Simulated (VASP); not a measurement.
# Run report: CaO, geometry relaxation (part 4 of 5)

The same run, continued: CaO (slab, 8 atoms in the cell); Kohn-Sham DFT of a periodic cell, PBE, VASP PAW PBE potentials, recommended, no spin polarisation (VASP 6.6.1); cutoff 230 eV, 8×8×1 k-mesh, Gaussian smearing of 0.03 eV. 

Geometry of the input (Å; fractional positions):
```
3.1124  0.0000  0.0000
0.0000  3.1124  0.0000
0.0000  0.0000  20.6023
Ca 0.0000  0.0000  0.3398
Ca 0.5000  0.5000  0.4466
Ca 0.0000  0.0000  0.5534
Ca 0.5000  0.5000  0.6602
O  0.5000  0.5000  0.3398
O  0.0000  0.0000  0.4466
O  0.5000  0.5000  0.5534
O  0.0000  0.0000  0.6602
```

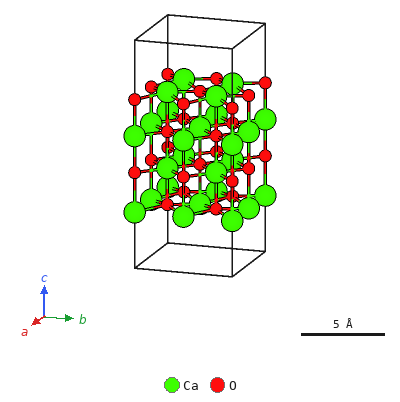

Fig. 1: The geometry at step 3, counting from 0 (ball-and-stick view of the 2 × 2 repeat of the cell, with the vacuum cut short, seen slightly off an axis).

### Parts of OUTCAR, continued
```
  FREE ENERGIE OF THE ION-ELECTRON SYSTEM (eV)
  ---------------------------------------------------
  free  energy   TOTEN  =       -49.7012929080 eV

  energy  without entropy=      -49.7012929080  energy(sigma->0) =      -49.70129291

--------------------------------------- Ionic step       15  -------------------------------------------

 number of electron      64.0000101 magnetization

 dipolmoment           0.000000      0.000000      0.000000 electrons x Angstroem

------------------------ aborting loop because EDIFF is reached ----------------------------------------

  FORCE on cell =-STRESS in cart. coord.  units (eV):
  Direction    XX          YY          ZZ          XY          YZ          ZX
  --------------------------------------------------------------------------------------
  -------------------------------------------------------------------------------------
  Total      -34.7475803    -34.7475803    -53.0105056      0.0000000     -0.0000000      0.0000000
  in kB     -278.9557682   -278.9557682   -425.5716859      0.0000000     -0.0000000      0.0000000
  external PRESSURE =    -327.8277408 kB  Pullay stress =       0.0000000 kB

 VOLUME and BASIS-vectors are now :
 -----------------------------------------------------------------------------
  energy-cutoff  :      230.00
  volume of cell :      199.57
      direct lattice vectors                 reciprocal lattice vectors
     3.112372910  0.000000000  0.000000000     0.321298260  0.000000000  0.000000000
     0.000000000  3.112372910  0.000000000     0.000000000  0.321298260  0.000000000
     0.000000000  0.000000000 20.602340000     0.000000000  0.000000000  0.048538176

 POSITION                                       TOTAL-FORCE (eV/Angst)
 -----------------------------------------------------------------------------------
      0.00000      0.00000      6.39093         0.000000      0.000000     -0.013179
      1.55619      1.55619      8.99164         0.000000      0.000000      0.000399
      0.00000      0.00000     11.61070        -0.000000      0.000000     -0.000399
      1.55619      1.55619     14.21141        -0.000000      0.000000      0.013179
      1.55619      1.55619      6.41014         0.000000     -0.000000     -0.003825
      0.00000      0.00000      8.98800        -0.000000      0.000000     -0.004055
      1.55619      1.55619     11.61434         0.000000      0.000000      0.004055
      0.00000      0.00000     14.19220         0.000000      0.000000      0.003825
 -----------------------------------------------------------------------------------
    total drift:                                0.000000      0.000000      0.000000

  FREE ENERGIE OF THE ION-ELECTRON SYSTEM (eV)
  ---------------------------------------------------
  free  energy   TOTEN  =       -49.7012951934 eV

  energy  without entropy=      -49.7012951934  energy(sigma->0) =      -49.70129519

--------------------------------------- Ionic step       16  -------------------------------------------

 number of electron      64.0000099 magnetization

 dipolmoment           0.000000      0.000000     -0.000000 electrons x Angstroem

 Free energy of the ion-electron system (eV)
  ---------------------------------------------------
  ext. energy  EPLUGINS =         0.00000000
  ---------------------------------------------------
  free energy    TOTEN  =       -49.70133267 eV

  energy without entropy =      -49.70133267  energy(sigma->0) =      -49.70133267

 E-fermi :  -0.0253     XC(G=0):  -6.2431

 val. band max:       -0.2285830172   @ k =   0.0000   0.0000   0.0000
 cond. band min:       2.1839320110   @ k =   0.0000   0.0000   0.0000
 fundamental gap:      2.4125150282
 Fermi energy:        -0.0252910153

 k-point     1 :       0.0000    0.0000    0.0000
  band No.  band energies     occupation
      1     -37.7379      2.00000
      2     -37.7370      2.00000
      3     -37.4681      2.00000
      4     -37.4031      2.00000
      5     -19.1731      2.00000
      6     -19.1544      2.00000
      7     -18.8424      2.00000
      8     -18.5005      2.00000
      9     -18.4833      2.00000
     10     -18.4833      2.00000
     11     -18.4806      2.00000
     12     -18.4806      2.00000
     13     -18.2690      2.00000
     14     -18.2690      2.00000
     15     -18.1871      2.00000
     16     -18.1871      2.00000
     17     -16.7347      2.00000
     18     -16.6323      2.00000
     19     -16.5179      2.00000
     20     -16.4937      2.00000
     21      -2.4080      2.00000
     22      -2.1733      2.00000
     23      -1.6831      2.00000
     24      -1.1267      2.00000
     25      -0.5297      2.00000
     26      -0.5297      2.00000
     27      -0.3997      2.00000
     28      -0.3997      2.00000
     29      -0.2686      2.00000
     30      -0.2686      2.00000
     31      -0.2286      2.00000
     32      -0.2286      2.00000
     33       2.1839      0.00000
     34       2.4618      0.00000
     35       3.5856      0.00000
     36       3.7477      0.00000
     37       4.0858      0.00000
     38       4.6237      0.00000

 k-point     2 :       0.1250    0.0000    0.0000
  band No.  band energies     occupation
      1     -37.7224      2.00000
      2     -37.7216      2.00000
      3     -37.4510      2.00000
      4     -37.3904      2.00000
      5     -19.2003      2.00000
      6     -19.1693      2.00000
      7     -19.0219      2.00000
      8     -18.9069      2.00000
      9     -18.7743      2.00000
     10     -18.6764      2.00000
     11     -18.5003      2.00000
     12     -18.4598      2.00000
     13     -18.4582      2.00000
     14     -18.3975      2.00000
     15     -18.2447      2.00000
     16     -18.1683      2.00000
     17     -16.2720      2.00000
     18     -16.2072      2.00000
     19     -16.1385      2.00000
     20     -16.1249      2.00000
     21      -2.4261      2.00000
     22      -2.2330      2.00000
     23      -1.7912      2.00000
     24      -1.2547      2.00000
     25      -0.9074      2.00000
     26      -0.8193      2.00000
     27      -0.7623      2.00000
     28      -0.7276      2.00000
     29      -0.7253      2.00000
     30      -0.7116      2.00000
     31      -0.5597      2.00000
     32      -0.5253      2.00000
     33       2.4174      0.00000
     34       2.6762      0.00000
     35       3.8300      0.00000
     36       4.3107      0.00000
     37       4.6140      0.00000
     38       5.1059      0.00000

 k-point     3 :       0.2500    0.0000    0.0000
  band No.  band energies     occupation
      1     -37.6841      2.00000
      2     -37.6839      2.00000
      3     -37.4077      2.00000
      4     -37.3609      2.00000
      5     -19.5998      2.00000
      6     -19.5973      2.00000
      7     -19.5205      2.00000
      8     -19.4834      2.00000
      9     -19.0027      2.00000
     10     -18.9096      2.00000
     11     -18.5981      2.00000
     12     -18.4245      2.00000
     13     -18.4029      2.00000
     14     -18.4020      2.00000
     15     -18.1833      2.00000
     16     -18.1234      2.00000
     17     -15.5323      2.00000
     18     -15.5150      2.00000
     19     -15.4615      2.00000
     20     -15.4524      2.00000
     21      -2.5140      2.00000
     22      -2.4291      2.00000
     23      -2.0877      2.00000
     24      -1.8741      2.00000
     25      -1.6629      2.00000
     26      -1.6082      2.00000
     27      -1.4728      2.00000
     28      -1.3196      2.00000
     29      -1.3015      2.00000
     30      -1.2673      2.00000
     31      -1.1662      2.00000
     32      -1.1365      2.00000
     33       3.0923      0.00000
     34       3.2987      0.00000
     35       4.5299      0.00000
     36       5.6073      0.00000
     37       5.8498      0.00000
     38       6.0056      0.00000

 k-point     4 :       0.3750    0.0000    0.0000
  band No.  band energies     occupation
      1     -37.6457      2.00000
      2     -37.6456      2.00000
      3     -37.3603      2.00000
      4     -37.3347      2.00000
      5     -20.0720      2.00000
      6     -20.0694      2.00000
      7     -19.9872      2.00000
      8     -19.9718      2.00000
      9     -18.9368      2.00000
     10     -18.9012      2.00000
     11     -18.5717      2.00000
     12     -18.4640      2.00000
     13     -18.3451      2.00000
     14     -18.3449      2.00000
     15     -18.1161      2.00000
     16     -18.0827      2.00000
     17     -14.9787      2.00000
     18     -14.9785      2.00000
     19     -14.9349      2.00000
     20     -14.9334      2.00000
     21      -2.9708      2.00000
     22      -2.9535      2.00000
     23      -2.6540      2.00000
     24      -2.6267      2.00000
     25      -2.0945      2.00000
     26      -1.9563      2.00000
     27      -1.8003      2.00000
     28      -1.7934      2.00000
     29      -1.7692      2.00000
     30      -1.6721      2.00000
     31      -1.6392      2.00000
     32      -1.6279      2.00000
     33       4.1655      0.00000
     34       4.3168      0.00000
     35       5.6360      0.00000
     36       6.5698      0.00000
     37       6.7486      0.00000
     38       6.7532      0.00000

 k-point     5 :       0.5000    0.0000    0.0000
  band No.  band energies     occupation
      1     -37.6297      2.00000
      2     -37.6297      2.00000
      3     -37.3322      2.00000
      4     -37.3322      2.00000
      5     -20.2454      2.00000
      6     -20.2454      2.00000
      7     -20.1566      2.00000
      8     -20.1566      2.00000
      9     -18.8940      2.00000
     10     -18.8940      2.00000
     11     -18.5195      2.00000
     12     -18.5195      2.00000
     13     -18.3210      2.00000
     14     -18.3210      2.00000
     15     -18.0769      2.00000
     16     -18.0769      2.00000
     17     -14.7787      2.00000
     18     -14.7787      2.00000
     19     -14.7377      2.00000
     20     -14.7377      2.00000
     21      -3.2108      2.00000
     22      -3.2108      2.00000
     23      -2.9319      2.00000
     24      -2.9319      2.00000
     25      -2.0641      2.00000
     26      -2.0641      2.00000
     27      -1.9533      2.00000
     28      -1.9533      2.00000
     29      -1.8849      2.00000
     30      -1.8849      2.00000
     31      -1.8556      2.00000
     32      -1.8556      2.00000
     33       5.2790      0.00000
     34       5.2790      0.00000
     35       6.0639      0.00000
     36       6.0639      0.00000
     37       7.0553      0.00000
     38       7.0559      0.00000

 [... the levels of 9 k-points are left out ...]

 k-point    15 :       0.5000    0.5000    0.0000
  band No.  band energies     occupation
      1     -37.5425      2.00000
      2     -37.5425      2.00000
      3     -37.2426      2.00000
      4     -37.2426      2.00000
      5     -19.1672      2.00000
      6     -19.1672      2.00000
      7     -19.1524      2.00000
      8     -19.1524      2.00000
      9     -18.9535      2.00000
     10     -18.9535      2.00000
     11     -18.8909      2.00000
     12     -18.8909      2.00000
     13     -18.8134      2.00000
     14     -18.8134      2.00000
     15     -18.5719      2.00000
     16     -18.5719      2.00000
     17     -16.6416      2.00000
     18     -16.6416      2.00000
     19     -16.4866      2.00000
     20     -16.4866      2.00000
     21      -1.5387      2.00000
     22      -1.5387      2.00000
     23      -1.2714      2.00000
     24      -1.2714      2.00000
     25      -1.1817      2.00000
     26      -1.1817      2.00000
     27      -1.1067      2.00000
     28      -1.1067      2.00000
     29      -0.9196      2.00000
     30      -0.9196      2.00000
     31      -0.6656      2.00000
     32      -0.6656      2.00000
     33       3.6303      0.00000
     34       3.6303      0.00000
     35       4.6182      0.00000
     36       4.6182      0.00000
     37       6.0648      0.00000
     38       6.0648      0.00000

------------------------ aborting loop because EDIFF is reached ----------------------------------------

 vacuum level on the upper side and lower side of the slab       (xc-potential included)        -0.625        -0.625

  FORCE on cell =-STRESS in cart. coord.  units (eV):
  Direction    XX          YY          ZZ          XY          YZ          ZX
  --------------------------------------------------------------------------------------
  -------------------------------------------------------------------------------------
  Total      -34.7556720    -34.7556720    -53.0227086      0.0000000      0.0000000      0.0000000
  in kB     -279.0207291   -279.0207291   -425.6696524      0.0000000      0.0000000      0.0000000
  external PRESSURE =    -327.9037035 kB  Pullay stress =       0.0000000 kB

 VOLUME and BASIS-vectors are now :
 -----------------------------------------------------------------------------
  energy-cutoff  :      230.00
  volume of cell :      199.57
      direct lattice vectors                 reciprocal lattice vectors
     3.112372910  0.000000000  0.000000000     0.321298260  0.000000000  0.000000000
     0.000000000  3.112372910  0.000000000     0.000000000  0.321298260  0.000000000
     0.000000000  0.000000000 20.602340000     0.000000000  0.000000000  0.048538176

 POSITION                                       TOTAL-FORCE (eV/Angst)
 -----------------------------------------------------------------------------------
      0.00000      0.00000      6.38948        -0.000000     -0.000000     -0.008268
      1.55619      1.55619      8.99121         0.000000     -0.000000      0.002500
      3.11237      0.00000     11.61113        -0.000000     -0.000000     -0.002500
      1.55619      1.55619     14.21286         0.000000      0.000000      0.008268
      1.55619      1.55619      6.40941        -0.000000      0.000000     -0.005471
      3.11237      0.00000      8.98777        -0.000000     -0.000000     -0.005970
      1.55619      1.55619     11.61457        -0.000000      0.000000      0.005970
      0.00000      0.00000     14.19293        -0.000000     -0.000000      0.005471
 -----------------------------------------------------------------------------------
    total drift:                                0.000000      0.000000     -0.000000

  FREE ENERGIE OF THE ION-ELECTRON SYSTEM (eV)
  ---------------------------------------------------
  free  energy   TOTEN  =       -49.7013326739 eV

  energy  without entropy=      -49.7013326739  energy(sigma->0) =      -49.70133267

 reached required accuracy - stopping structural energy minimisation

 vacuum level on the upper side and lower side of the slab         2.833         2.833
```

### CONTCAR
```
CaO
   1.00000000000000
     3.1123729099999999    0.0000000000000000    0.0000000000000000
     0.0000000000000000    3.1123729099999999    0.0000000000000000
     0.0000000000000000    0.0000000000000000   20.6023400000000017
  Ca              O
     4     4
Direct
     0.0000000000000000    0.0000000000000000    0.3101338009770931
     0.5000000000000000    0.5000000000000000    0.4364167283455525
     1.0000000000000000    0.0000000000000000    0.5635832716544475
     0.5000000000000000    0.5000000000000000    0.6898661990229068
     0.5000000000000000    0.5000000000000000    0.3111012888610999
     1.0000000000000000    0.0000000000000000    0.4362497843223899
     0.5000000000000000    0.5000000000000000    0.5637502156776102
     0.0000000000000000    0.0000000000000000    0.6888987111389001

  0.00000000E+00  0.00000000E+00  0.00000000E+00
  0.00000000E+00  0.00000000E+00  0.00000000E+00
  0.00000000E+00  0.00000000E+00  0.00000000E+00
  0.00000000E+00  0.00000000E+00  0.00000000E+00
  0.00000000E+00  0.00000000E+00  0.00000000E+00
  0.00000000E+00  0.00000000E+00  0.00000000E+00
  0.00000000E+00  0.00000000E+00  0.00000000E+00
  0.00000000E+00  0.00000000E+00  0.00000000E+00
```

### Trajectory as extended XYZ (Å, eV, eV/Å), 16 frames, from step=0 to step=15
```
8
Lattice="3.1124 0.0000 0.0000 0.0000 3.1124 0.0000 0.0000 0.0000 20.6023" Properties=species:S:1:pos:R:3:forces:R:3 step=0 energy=-48.42935
Ca    0.0000    0.0000    7.0000    0.0000   0.0000  -1.9180
Ca    1.5562    1.5562    9.2008    0.0000   0.0000  -0.1984
Ca    0.0000    0.0000   11.4016    0.0000   0.0000   0.1984
Ca    1.5562    1.5562   13.6023    0.0000   0.0000   1.9180
O     1.5562    1.5562    7.0000    0.0000   0.0000  -0.6730
O     0.0000    0.0000    9.2008    0.0000   0.0000  -0.3044
O     1.5562    1.5562   11.4016    0.0000   0.0000   0.3044
O     0.0000    0.0000   13.6023    0.0000   0.0000   0.6730
8
Lattice="3.1124 0.0000 0.0000 0.0000 3.1124 0.0000 0.0000 0.0000 20.6023" Properties=species:S:1:pos:R:3:forces:R:3 step=1 energy=-48.76801
Ca    3.1124    3.1124    6.9075    0.0000   0.0000  -1.0594
Ca    1.5562    1.5562    9.1912    0.0000   0.0000  -0.2729
Ca    0.0000    3.1124   11.4111    0.0000   0.0000   0.2729
Ca    1.5562    1.5562   13.6949    0.0000   0.0000   1.0594
O     1.5562    1.5562    6.9675    0.0000   0.0000  -0.8513
O     0.0000    0.0000    9.1861    0.0000   0.0000  -0.5006
O     1.5562    1.5562   11.4162    0.0000   0.0000   0.5006
O     0.0000    0.0000   13.6348    0.0000   0.0000   0.8513
8
Lattice="3.1124 0.0000 0.0000 0.0000 3.1124 0.0000 0.0000 0.0000 20.6023" Properties=species:S:1:pos:R:3:forces:R:3 step=2 energy=-49.08604
Ca    0.0000    0.0000    6.7283    0.0000   0.0000   0.1820
Ca    1.5562    1.5562    9.1727    0.0000   0.0000  -0.4244
Ca    0.0000    0.0000   11.4297    0.0000   0.0000   0.4244
Ca    1.5562    1.5562   13.8740    0.0000   0.0000  -0.1820
O     1.5562    1.5562    6.9047    0.0000   0.0000  -1.2102
O     0.0000    0.0000    9.1577    0.0000   0.0000  -0.5897
O     1.5562    1.5562   11.4447    0.0000   0.0000   0.5897
O     0.0000    0.0000   13.6977    0.0000   0.0000   1.2102
8
Lattice="3.1124 0.0000 0.0000 0.0000 3.1124 0.0000 0.0000 0.0000 20.6023" Properties=species:S:1:pos:R:3:forces:R:3 step=3 energy=-49.11400
Ca    3.1124    3.1124    6.6656    0.0000   0.0000   0.5363
Ca    1.5562    1.5562    9.1662    0.0000   0.0000  -0.4768
Ca    0.0000    3.1124   11.4361    0.0000   0.0000   0.4768
Ca    1.5562    1.5562   13.9367    0.0000   0.0000  -0.5363
O     1.5562    1.5562    6.8827    0.0000   0.0000  -1.3415
O     0.0000    0.0000    9.1477    0.0000   0.0000  -0.5799
O     1.5562    1.5562   11.4546    0.0000   0.0000   0.5799
O     0.0000    0.0000   13.7197    0.0000   0.0000   1.3415
8
Lattice="3.1124 0.0000 0.0000 0.0000 3.1124 0.0000 0.0000 0.0000 20.6023" Properties=species:S:1:pos:R:3:forces:R:3 step=4 energy=-49.42251
Ca    0.0000    0.0000    6.6225    0.0000   0.0000   0.1496
Ca    1.5562    1.5562    9.1229    0.0000   0.0000  -0.3724
Ca    0.0000    0.0000   11.4794    0.0000   0.0000   0.3724
Ca    1.5562    1.5562   13.9798    0.0000   0.0000  -0.1496
O     1.5562    1.5562    6.7560    0.0000   0.0000  -0.7331
O     0.0000    0.0000    9.0924    0.0000   0.0000  -0.2024
O     1.5562    1.5562   11.5100    0.0000   0.0000   0.2024
O     0.0000    0.0000   13.8464    0.0000   0.0000   0.7331
8
Lattice="3.1124 0.0000 0.0000 0.0000 3.1124 0.0000 0.0000 0.0000 20.6023" Properties=species:S:1:pos:R:3:forces:R:3 step=5 energy=-49.60810
Ca    3.1124    0.0000    6.5654    0.0000   0.0000  -0.3547
Ca    1.5562    1.5562    9.0655    0.0000   0.0000  -0.2721
Ca    0.0000    0.0000   11.5368    0.0000   0.0000   0.2721
Ca    1.5562    1.5562   14.0369    0.0000   0.0000   0.3547
O     1.5562    1.5562    6.5880    0.0000   0.0000  -0.0937
O     0.0000    0.0000    9.0190    0.0000   0.0000   0.1796
O     1.5562    1.5562   11.5833    0.0000   0.0000  -0.1796
O     0.0000    0.0000   14.0143    0.0000   0.0000   0.0937
8
Lattice="3.1124 0.0000 0.0000 0.0000 3.1124 0.0000 0.0000 0.0000 20.6023" Properties=species:S:1:pos:R:3:forces:R:3 step=6 energy=-49.62234
Ca    0.0000    0.0000    6.5459    0.0000   0.0000  -0.5266
Ca    1.5562    1.5562    9.0459    0.0000   0.0000  -0.2443
Ca    0.0000    0.0000   11.5564    0.0000   0.0000   0.2443
Ca    1.5562    1.5562   14.0565    0.0000   0.0000   0.5266
O     1.5562    1.5562    6.5306    0.0000   0.0000   0.1091
O     0.0000    0.0000    8.9939    0.0000   0.0000   0.3081
O     1.5562    1.5562   11.6084    0.0000   0.0000  -0.3081
O     0.0000    0.0000   14.0717    0.0000   0.0000  -0.1091
```

(Continued in part 5 of 5.)

Timing: the PBE relaxation behind this (8 atoms in its input) needed 3.5 min (wall time) on 2 MPI ranks of AMD EPYC 9R45 (Zen 5). Launch command: `mpirun -np 2 vasp_std > vasp.out`. The host was shared, so the time is rough.

Refining the calculation:

There is a fault in the input of the VASP run above. ENCUT = 230 eV lies below the default cutoff (ENMAX) of the O potential. An incomplete basis shows most in the stress, where it acts as a false pressure (Pulay stress), and so also in a relaxed cell. The usual choice for stresses is about 1.3 times the largest ENMAX.

So the calculation was run again with this line in the INCAR, and nothing else changed:

```
ENCUT = 520
```

|  | first run | second run |
| --- | --- | --- |
| pressure (GPa) | -32.79 | 11.80 |
| gap on the k mesh (eV) | 2.41 | 2.31 |

With the change the pressure rises by 44.59 GPa and the gap falls by 0.10 eV. As far as this setting goes, the second run's values are the better ones. The other settings and the input cell are as before, and weren't tested.

Both runs used VASP 6.6.1, the later one in a build with local bug fixes that don't change this comparison. The second took 23 min on one core of an Intel Xeon Platinum 8375C, on a shared host.
